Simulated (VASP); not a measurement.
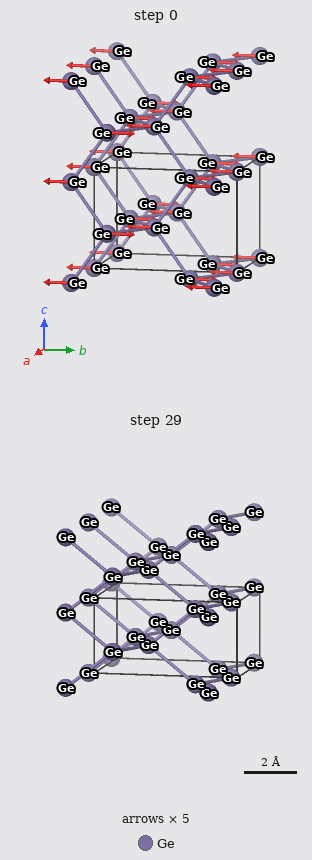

The structure of crystalline Ge (a generated structure, set up in Imma) before (top) and after (bottom) a relaxation, at one scale. The red arrows give the displacements (the part carried along by the change of the cell is left out), magnified 5 times.

The picture is a ball-and-stick view of the cell of the calculation, repeated 2 × 1 × 2 with one cell outlined, seen slightly off an axis.

The run lets the atoms and part of the cell move.

The calculation used VASP, Kohn-Sham DFT of a periodic cell, LDA, VASP PAW LDA potentials, recommended.

The input:
```
SYSTEM = Ge
ALGO     = Fast           ! electronic algorithm
EDIFF    = 1E-6           ! SCF threshold, eV
EDIFFG   = -0.005         ! ionic threshold
ENCUT    = 220            ! plane-wave cutoff, eV
IBRION   = 2              ! ionic algorithm
ISIF     = 3              ! what is computed and relaxed
ISMEAR   = 0              ! smearing method
LASPH    = .TRUE.         ! aspherical terms in the spheres
LATTICE_CONSTRAINTS= .FALSE. .FALSE. .TRUE.
LCHARG   = .FALSE.        ! write CHGCAR
LREAL    = .FALSE.        ! projectors in reciprocal space
LWAVE    = .FALSE.        ! write WAVECAR
NELM     = 100            ! most SCF steps
NSW      = 60             ! ionic steps
PREC     = Accurate       ! precision mode
SIGMA    = 0.02           ! smearing width, eV
```

Launched with:
```bash
cat potpaw_LDA.64/Ge_d/POTCAR > POTCAR
mpirun -np 1 vasp_std > vasp.out
```

What changed between the two?

The energy falls by 2.508 eV per cell of the calculation in 29 geometry steps. The largest force component goes from 0.14 to 0.0016 eV/Å. The pressure goes from −67.33 to −4.37 GPa. The largest moves relative to the cell, 0.23 Å, are those of Ge atoms. Cell: a unchanged at 4.039 Å, b unchanged at 5.713 Å, c 3.981 → 2.967 Å (−25.5 %). Volume −25.5 %. Among the contacts that change: Ge–Ge 2.474 → 2.243 Å, Ge–Ge 2.450 → 2.394 Å. Among the angles between lasting bonds that change: Ge–Ge–Ge 108.7° → 76.6°, Ge–Ge–Ge 109.5° → 128.4°. The space group stays Imma (No. 74). At step 1 the optimiser overshot: the energy rose above the start, and the next steps came back. The volume changes by over a tenth within one run on a fixed set of plane waves, so the end point should be relaxed again from the new cell. It ran on 1 thread of Intel(R) Xeon(R) 6975P-C (Granite Rapids), with other jobs on the host.

The LDA cell relaxation behind this (4 atoms in its input) took 84 s (wall time) on one MPI rank of Intel Xeon 6975P-C (Granite Rapids). The machine was shared, so the time is rough.

A second look at the settings:

There is a fault in the input of the VASP run above. ENCUT = 220 eV lies below the default cutoff (ENMAX) of the Ge_d potential. An incomplete basis shows most in the stress, where it acts as a false pressure (Pulay stress), and so also in a relaxed cell. The usual choice for stresses is about 1.3 times the largest ENMAX.

So the calculation was run again with this line in the INCAR, all else as before:

```
ENCUT = 410
```

|  | first run | second run |
| --- | --- | --- |
| relaxed volume per atom (Å³) | 17.12 | 23.13 |
| relaxed length of the third cell vector (Å) | 2.967 | 4.010 |

With the change the relaxed volume per atom grows by 6.01 Å³ (35 %). As far as this setting goes, the second run's values are the better ones. The other settings and the input cell are as before, and weren't tested. Both runs hold part of the cell fixed (LATTICE_CONSTRAINTS).

Both runs used VASP 6.6.1, the later one in a build with local bug fixes that don't change this comparison. The second took 29 s on one core of an Intel Xeon 6975P-C, on a shared host.
